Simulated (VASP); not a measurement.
# Geometry relaxation of SrMoO$_{3}$ (part 3 of 5)

Continued. System: SrMoO$_{3}$ (slab, 10 atoms in the cell). Method: Kohn-Sham DFT of a periodic cell, PBEsol, VASP PAW PBE potentials, recommended, no spin polarisation (VASP 6.6.1); cutoff 520 eV, 10×10×1 k-mesh, methfessel-paxton of 0.1 eV. 

Geometry of the input (Å; fractional positions):
```
3.9531  0.0000  0.0000
0.0000  3.9531  0.0000
0.0000  0.0000  10.9297
Sr 0.0000  0.0000  0.2287
Sr 0.0000  0.0000  0.5904
O  0.5000  0.5000  0.2287
O  0.0000  0.5000  0.4096
O  0.5000  0.0000  0.4096
O  0.5000  0.5000  0.5904
O  0.0000  0.5000  0.7713
O  0.5000  0.0000  0.7713
Mo 0.5000  0.5000  0.4096
Mo 0.5000  0.5000  0.7713
```

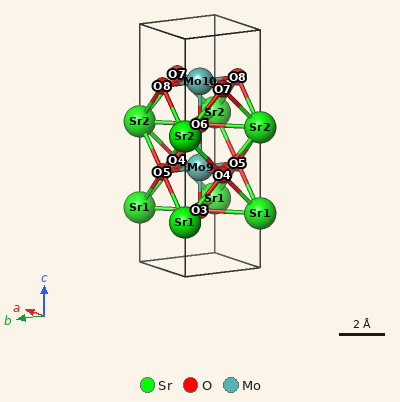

Fig. 1: The structure as given in the input (ball-and-stick view of the cell of the calculation, seen at an oblique angle; atoms are numbered from 1 in the order of the input).

Parts of OUTCAR, continued
```
 -----------------------------------------------------------------------------
  energy-cutoff  :      520.00
  volume of cell :      170.80
      direct lattice vectors                 reciprocal lattice vectors
     3.953110000  0.000000000  0.000000000     0.252965387  0.000000000  0.000000000
     0.000000000  3.953110000  0.000000000     0.000000000  0.252965387  0.000000000
     0.000000000  0.000000000 10.929665000     0.000000000  0.000000000  0.091494113

 POSITION                                       TOTAL-FORCE (eV/Angst)
 -----------------------------------------------------------------------------------
      0.00000      0.00000      2.50000         0.000000      0.000000      0.992432
      0.00000      0.00000      6.45311         0.000000      0.000000      0.624466
      1.97656      1.97656      2.50000         0.000000      0.000000     -0.522076
      0.00000      1.97656      4.47656         0.000000      0.000000     -0.104294
      1.97656      0.00000      4.47656         0.000000      0.000000     -0.104294
      1.97656      1.97656      6.45311         0.000000     -0.000000      0.766860
      0.00000      1.97656      8.42967         0.000000     -0.000000      0.168179
      1.97656      0.00000      8.42967        -0.000000      0.000000      0.168179
      1.97656      1.97656      4.47656         0.000000     -0.000000     -0.416439
      1.97656      1.97656      8.42967         0.000000      0.000000     -1.573014
 -----------------------------------------------------------------------------------
    total drift:                                0.000000      0.000000      0.307458

  FREE ENERGIE OF THE ION-ELECTRON SYSTEM (eV)
  ---------------------------------------------------
  free  energy   TOTEN  =       -80.6422573710 eV

  energy  without entropy=      -80.6352860387  energy(sigma->0) =      -80.63993359

--------------------------------------- Ionic step        2  -------------------------------------------

 number of electron      83.9999992 magnetization

------------------------ aborting loop because EDIFF is reached ----------------------------------------

  FORCE on cell =-STRESS in cart. coord.  units (eV):
  Direction    XX          YY          ZZ          XY          YZ          ZX
  --------------------------------------------------------------------------------------
  -------------------------------------------------------------------------------------
  Total       -5.4353469     -5.4353469     -2.2290123      0.0000000      0.0000000     -0.0000000
  in kB      -50.9862652    -50.9862652    -20.9092477      0.0000000      0.0000000     -0.0000000
  external PRESSURE =     -40.9605927 kB  Pullay stress =       0.0000000 kB

 VOLUME and BASIS-vectors are now :
 -----------------------------------------------------------------------------
  energy-cutoff  :      520.00
  volume of cell :      170.80
      direct lattice vectors                 reciprocal lattice vectors
     3.953110000  0.000000000  0.000000000     0.252965387  0.000000000  0.000000000
     0.000000000  3.953110000  0.000000000     0.000000000  0.252965387  0.000000000
     0.000000000  0.000000000 10.929665000     0.000000000  0.000000000  0.091494113

 POSITION                                       TOTAL-FORCE (eV/Angst)
 -----------------------------------------------------------------------------------
      0.00000      0.00000      2.54788         0.000000      0.000000      0.953502
      0.00000      0.00000      6.48324        -0.000000      0.000000      0.407528
      1.97656      1.97656      2.47481        -0.000000      0.000000     -0.390350
      0.00000      1.97656      4.47152         0.000000     -0.000000     -0.135627
      1.97656      0.00000      4.47152        -0.000000      0.000000     -0.135627
      1.97656      1.97656      6.49011        -0.000000     -0.000000     -1.221228
      0.00000      1.97656      8.43778        -0.000000      0.000000     -0.246237
      1.97656      0.00000      8.43778        -0.000000      0.000000     -0.246237
      1.97656      1.97656      4.45646        -0.000000      0.000000      0.374311
      1.97656      1.97656      8.35378        -0.000000     -0.000000      0.639964
 -----------------------------------------------------------------------------------
    total drift:                                0.000000      0.000000      0.188576

  FREE ENERGIE OF THE ION-ELECTRON SYSTEM (eV)
  ---------------------------------------------------
  free  energy   TOTEN  =       -80.7523819750 eV

  energy  without entropy=      -80.7508777834  energy(sigma->0) =      -80.75188058

--------------------------------------- Ionic step        3  -------------------------------------------

 number of electron      83.9999991 magnetization

------------------------ aborting loop because EDIFF is reached ----------------------------------------

  FORCE on cell =-STRESS in cart. coord.  units (eV):
  Direction    XX          YY          ZZ          XY          YZ          ZX
  --------------------------------------------------------------------------------------
  -------------------------------------------------------------------------------------
  Total       -5.6348645     -5.6348645     -2.4236288      0.0000000      0.0000000     -0.0000000
  in kB      -52.8578393    -52.8578393    -22.7348473      0.0000000      0.0000000     -0.0000000
  external PRESSURE =     -42.8168420 kB  Pullay stress =       0.0000000 kB

 VOLUME and BASIS-vectors are now :
 -----------------------------------------------------------------------------
  energy-cutoff  :      520.00
  volume of cell :      170.80
      direct lattice vectors                 reciprocal lattice vectors
     3.953110000  0.000000000  0.000000000     0.252965387  0.000000000  0.000000000
     0.000000000  3.953110000  0.000000000     0.000000000  0.252965387  0.000000000
     0.000000000  0.000000000 10.929665000     0.000000000  0.000000000  0.091494113

 POSITION                                       TOTAL-FORCE (eV/Angst)
 -----------------------------------------------------------------------------------
      0.00000      0.00000      2.54248         0.000000     -0.000000      0.960767
      0.00000      0.00000      6.47984         0.000000     -0.000000      0.431137
      1.97656      1.97656      2.47765         0.000000      0.000000     -0.409520
      0.00000      1.97656      4.47209        -0.000000     -0.000000     -0.133107
      1.97656      0.00000      4.47209         0.000000     -0.000000     -0.133107
      1.97656      1.97656      6.48594         0.000000     -0.000000     -0.943050
      0.00000      1.97656      8.43686         0.000000     -0.000000     -0.201371
      1.97656      0.00000      8.43686         0.000000      0.000000     -0.201371
      1.97656      1.97656      4.45873         0.000000      0.000000      0.287202
      1.97656      1.97656      8.36233         0.000000     -0.000000      0.342420
 -----------------------------------------------------------------------------------
    total drift:                                0.000000      0.000000      0.198053

  FREE ENERGIE OF THE ION-ELECTRON SYSTEM (eV)
  ---------------------------------------------------
  free  energy   TOTEN  =       -80.7543571151 eV

  energy  without entropy=      -80.7511580968  energy(sigma->0) =      -80.75329078

[... ionic steps 4 to 20 ...]

--------------------------------------- Ionic step       21  -------------------------------------------

 number of electron      83.9999990 magnetization

------------------------ aborting loop because EDIFF is reached ----------------------------------------

  FORCE on cell =-STRESS in cart. coord.  units (eV):
  Direction    XX          YY          ZZ          XY          YZ          ZX
  --------------------------------------------------------------------------------------
  -------------------------------------------------------------------------------------
  Total       -1.5264551     -1.5264551     -0.2464432      0.0000000      0.0000000     -0.0000000
  in kB      -14.3189100    -14.3189100     -2.3117600      0.0000000      0.0000000     -0.0000000
  external PRESSURE =     -10.3165267 kB  Pullay stress =       0.0000000 kB

 VOLUME and BASIS-vectors are now :
 -----------------------------------------------------------------------------
  energy-cutoff  :      520.00
  volume of cell :      170.80
      direct lattice vectors                 reciprocal lattice vectors
     3.953110000  0.000000000  0.000000000     0.252965387  0.000000000  0.000000000
     0.000000000  3.953110000  0.000000000     0.000000000  0.252965387  0.000000000
     0.000000000  0.000000000 10.929665000     0.000000000  0.000000000  0.091494113

 POSITION                                       TOTAL-FORCE (eV/Angst)
 -----------------------------------------------------------------------------------
      0.00000      0.00000      2.75720         0.000000      0.000000     -0.001682
      0.00000      0.00000      6.61302        -0.000000      0.000000     -0.002552
      1.97656      1.97656      2.48062        -0.000000      0.000000      0.010043
      0.00000      1.97656      4.45255        -0.000000     -0.000000     -0.000706
      1.97656      0.00000      4.45255        -0.000000      0.000000     -0.000706
      1.97656      1.97656      6.39959        -0.000000     -0.000000      0.019939
      0.00000      1.97656      8.36807        -0.000000      0.000000      0.004127
      1.97656      0.00000      8.36807        -0.000000      0.000000      0.004127
      1.97656      1.97656      4.44957        -0.000000      0.000000     -0.010474
      1.97656      1.97656      8.28366        -0.000000     -0.000000     -0.022118
 -----------------------------------------------------------------------------------
    total drift:                                0.000000      0.000000      0.038324

  FREE ENERGIE OF THE ION-ELECTRON SYSTEM (eV)
  ---------------------------------------------------
  free  energy   TOTEN  =       -80.9444155759 eV

  energy  without entropy=      -80.9445780130  energy(sigma->0) =      -80.94446972

--------------------------------------- Ionic step       22  -------------------------------------------

 number of electron      83.9999990 magnetization

------------------------ aborting loop because EDIFF is reached ----------------------------------------

  FORCE on cell =-STRESS in cart. coord.  units (eV):
  Direction    XX          YY          ZZ          XY          YZ          ZX
  --------------------------------------------------------------------------------------
  -------------------------------------------------------------------------------------
  Total       -1.4998812     -1.4998812     -0.1843691      0.0000000     -0.0000000      0.0000000
  in kB      -14.0696336    -14.0696336     -1.7294746      0.0000000     -0.0000000      0.0000000
  external PRESSURE =      -9.9562473 kB  Pullay stress =       0.0000000 kB

 VOLUME and BASIS-vectors are now :
 -----------------------------------------------------------------------------
  energy-cutoff  :      520.00
  volume of cell :      170.80
      direct lattice vectors                 reciprocal lattice vectors
     3.953110000  0.000000000  0.000000000     0.252965387  0.000000000  0.000000000
     0.000000000  3.953110000  0.000000000     0.000000000  0.252965387  0.000000000
     0.000000000  0.000000000 10.929665000     0.000000000  0.000000000  0.091494113

 POSITION                                       TOTAL-FORCE (eV/Angst)
 -----------------------------------------------------------------------------------
      0.00000      0.00000      2.75773        -0.000000     -0.000000     -0.002667
      0.00000      0.00000      6.61189         0.000000     -0.000000      0.003561
      1.97656      1.97656      2.48151        -0.000000     -0.000000     -0.006968
      0.00000      1.97656      4.45269        -0.000000      0.000000     -0.000415
      1.97656      0.00000      4.45269        -0.000000     -0.000000     -0.000415
      1.97656      1.97656      6.40058        -0.000000      0.000000     -0.042004
      0.00000      1.97656      8.36812         0.000000     -0.000000     -0.005103
      1.97656      0.00000      8.36812        -0.000000     -0.000000     -0.005103
      1.97656      1.97656      4.44933        -0.000000     -0.000000      0.021209
      1.97656      1.97656      8.28224        -0.000000      0.000000      0.037905
 -----------------------------------------------------------------------------------
    total drift:                                0.000000      0.000000      0.040951

  FREE ENERGIE OF THE ION-ELECTRON SYSTEM (eV)
  ---------------------------------------------------
  free  energy   TOTEN  =       -80.9443945865 eV

  energy  without entropy=      -80.9447042583  energy(sigma->0) =      -80.94449781

--------------------------------------- Ionic step       23  -------------------------------------------

 number of electron      83.9999990 magnetization

 dipolmoment           0.000000      0.000000      0.155183 electrons x Angstroem

 Free energy of the ion-electron system (eV)
  ---------------------------------------------------
  ext. energy  EPLUGINS =         0.00000000
  ---------------------------------------------------
  free energy    TOTEN  =       -80.94442703 eV

  energy without entropy =      -80.94464270  energy(sigma->0) =      -80.94449892

 E-fermi :   4.9432     XC(G=0):  -9.2211

 val. band max:        4.9371144810   @ k =   0.5000   0.3000   0.0000
 cond. band min:       4.9560403973   @ k =   0.3000   0.2000   0.0000
 fundamental gap:      0.0189259163
 Fermi energy:         4.9431773173

 k-point     1 :       0.0000    0.0000    0.0000
  band No.  band energies     occupation
      1     -57.8531      2.00000
      2     -57.7104      2.00000
      3     -32.2028      2.00000
      4     -32.0590      2.00000
      5     -32.0590      2.00000
      6     -32.0400      2.00000
      7     -31.8916      2.00000
      8     -31.8916      2.00000
      9     -31.2626      2.00000
     10     -30.9823      2.00000
     11     -16.1220      2.00000
     12     -15.6864      2.00000
     13     -15.3350      2.00000
     14     -15.2545      2.00000
     15     -14.7427      2.00000
     16     -13.5756      2.00000
     17     -13.2154      2.00000
     18     -13.2154      2.00000
     19     -13.0895      2.00000
     20     -13.0517      2.00000
     21     -13.0517      2.00000
     22     -12.5923      2.00000
     23      -3.1556      2.00000
     24      -1.6685      2.00000
     25      -1.6685      2.00000
     26      -0.9995      2.00000
     27      -0.9995      2.00000
     28      -0.9460      2.00000
     29      -0.3814      2.00000
     30      -0.3814      2.00000
     31      -0.3654      2.00000
     32      -0.3191      2.00000
     33       0.3351      2.00000
     34       0.3351      2.00000
     35       0.4531      2.00000
     36       0.5683      2.00000
     37       0.8833      2.00000
     38       0.8833      2.00000
     39       1.0734      2.00000
     40       1.0734      2.00000
     41       2.7614      2.00000
     42       3.1279      2.00000
     43       3.4837      2.00000
     44       3.4837      2.00000
     45       4.9908      0.28701
     46       4.9908      0.28701
     47       5.0635     -0.07077
     48       6.6538     -0.00000
     49       6.7025     -0.00000
     50       6.8876     -0.00000
```

(Continued in part 4 of 5.)

Cost: the PBEsol relaxation behind this (10 atoms in its input) needed 14 min (wall time) on 4 MPI ranks of Intel Xeon Platinum 8259CL (Skylake/Cascade Lake). Launch command: `mpirun -np 4 vasp_std > vasp.out`. The host was shared with other jobs.

A closer look at the VASP input:

The output of the VASP run above holds a warning:

```
The minimum charge density times volume of the cell along the axis
of the dipole correction is larger 1E-1, which could mean that your
workfunction is not accurate as there is no field free region in
your cell. Please consider either increasing the size of your cell
along the dipole correction (vacuum dimension) or perhaps
increasing the precision of your calculation.
```

The vacuum is too thin. The density hasn't died away where the dipole correction puts its step in the potential, so the correction isn't reliable.

So the calculation was run again with 8 Å more vacuum, the slab at the cell's centre, and this line in the INCAR, and nothing else changed:

```
DIPOL = 0.5 0.5 0.5
```

The warning no longer appears.

|  | first run | second run |
| --- | --- | --- |
| dipole moment along the normal (e·Å) | 0.155 | 0.139 |
| energy per atom, σ → 0 (eV) | -8.0944 | -8.0954 |

With the change the dipole moment falls by 0.016 e·Å. As far as this setting goes, the second run's values are the better ones. The other settings are as before, and weren't tested.

Both runs used VASP 6.6.1, the later one in a build with local bug fixes that don't change this comparison. The second took 57 min on one core of an Intel Xeon 6975P-C, on a shared host.
